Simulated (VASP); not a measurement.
Consider SBr, space group Aea2.

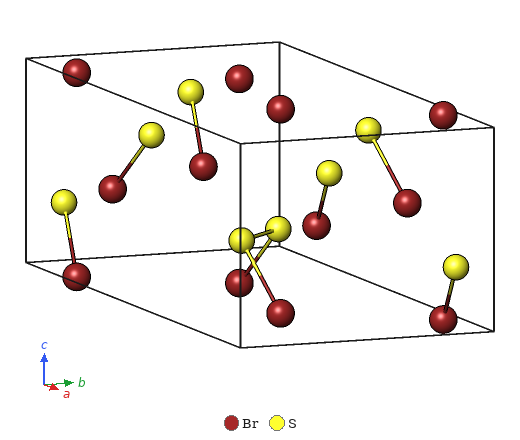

The structure (bromine red, sulfur yellow). Bonds to atoms that aren't drawn are left out. Some periodic images of atoms are drawn too.

```xyz
8
Lattice="13.7953 0.0000 0.0000 0.0000 3.2794 2.4824 0.0000 -3.2794 2.4824" Properties=species:S:1:pos:R:3 pbc="T T T"
Br    9.1899   -0.3891    2.4547
Br    4.6055    0.3891    2.4547
Br   11.5031    2.8903    2.4547
Br    2.2922   -2.8903    2.4547
S     7.5320   -0.7283    3.9970
S     6.2634    0.7283    3.9970
S    13.1610   -0.7283    1.5146
S     0.6343    0.7283    1.5146
```

Method: PBEsol; plane waves and PAW (Br, S) (VASP 6.6.1). Run with PAW datasets (Br, S), PAW release PBE 64, 2×6×6 k-mesh, ENCUT 300 eV, ISMEAR 0, SIGMA 0.05 eV. Semilocal functionals make the gap too small, so levels near the band edges are uncertain.

**Question.** Give the electronic dielectric tensor with local fields at this level of theory.

The orthorhombic system has no axis of order above two, so three different principal values are allowed. The principal values of the electronic dielectric tensor with local fields are 3.99, 4.77 and 7.52.

Electronic dielectric tensor with local fields:

```
7.52 0.00 0.00
0.00 3.99 0.00
0.00 0.00 4.77
```

Wall times in the study that this comes from, which may hold more runs than are used here (VASP), all on 8 MPI ranks of Intel Xeon 6975P-C (Granite Rapids), shared host:

| run | level | formula | atoms | charge | k-mesh | cutoff | runs | wall time |
| --- | --- | --- | --- | --- | --- | --- | --- | --- |
| cell relaxation | PBEsol | SBr | 8 | 0 | 2×5×5 | 350 eV | 2 | 6 to 77 s each |
| DFPT phonons and dielectric response | PBEsol | SBr | 8 | 0 | 2×6×6 | 300 eV | 1 | 2.5 min |
| SCF or partial density | PBEsol | various | 31 to 32 | -1 to +2 | 1×2×2 | 300 eV | 5 | 1.6 to 6 s each |
| relaxation of atoms | PBEsol | various | 2 to 32 | -1 to 0 | 1×1×1 to 1×2×2 | 300 eV | 4 | 2.2 to 18 s each |
| relaxation of atoms | PBEsol, spin-polarised | S16Br15; S15Br17; S17Br15 | 31 to 32 | -2 to +2 | 1×2×2 | 300 eV | 5 | 26 s to 4.9 min each |
| partial density | PBEsol, spin-polarised | various | 31 to 33 | -2 to +2 | 1×2×2 | 300 eV | 7 | 2.6 to 2.8 s each |

Unfinished runs aren't counted, among them the first legs of relaxations that had to be continued: 3 min for S17Br15, 4.8 min for S17Br15, 5.8 min for S15Br17, 6.2 min for S16Br15 and 3.1 min for S16Br15.

[Lines on the potential files, build, host, timing and source positions are cut from VASP's logs without a mark.]

[Logs are printed without paths, hosts, clocks, repeated set-up lines and the standing remarks that a program may print on its own settings, such as how far it seeks lower states.]

[Hosts, paths, dates, database ids (printed as entryN), source tags and the programs' standing remarks are cut or masked in the printed files.]

[Runs that stopped without an error message from VASP are left out.]

[In band tables of VASP the shares of atoms and orbitals are scaled to a sum of 1 inside the atoms' spheres.]
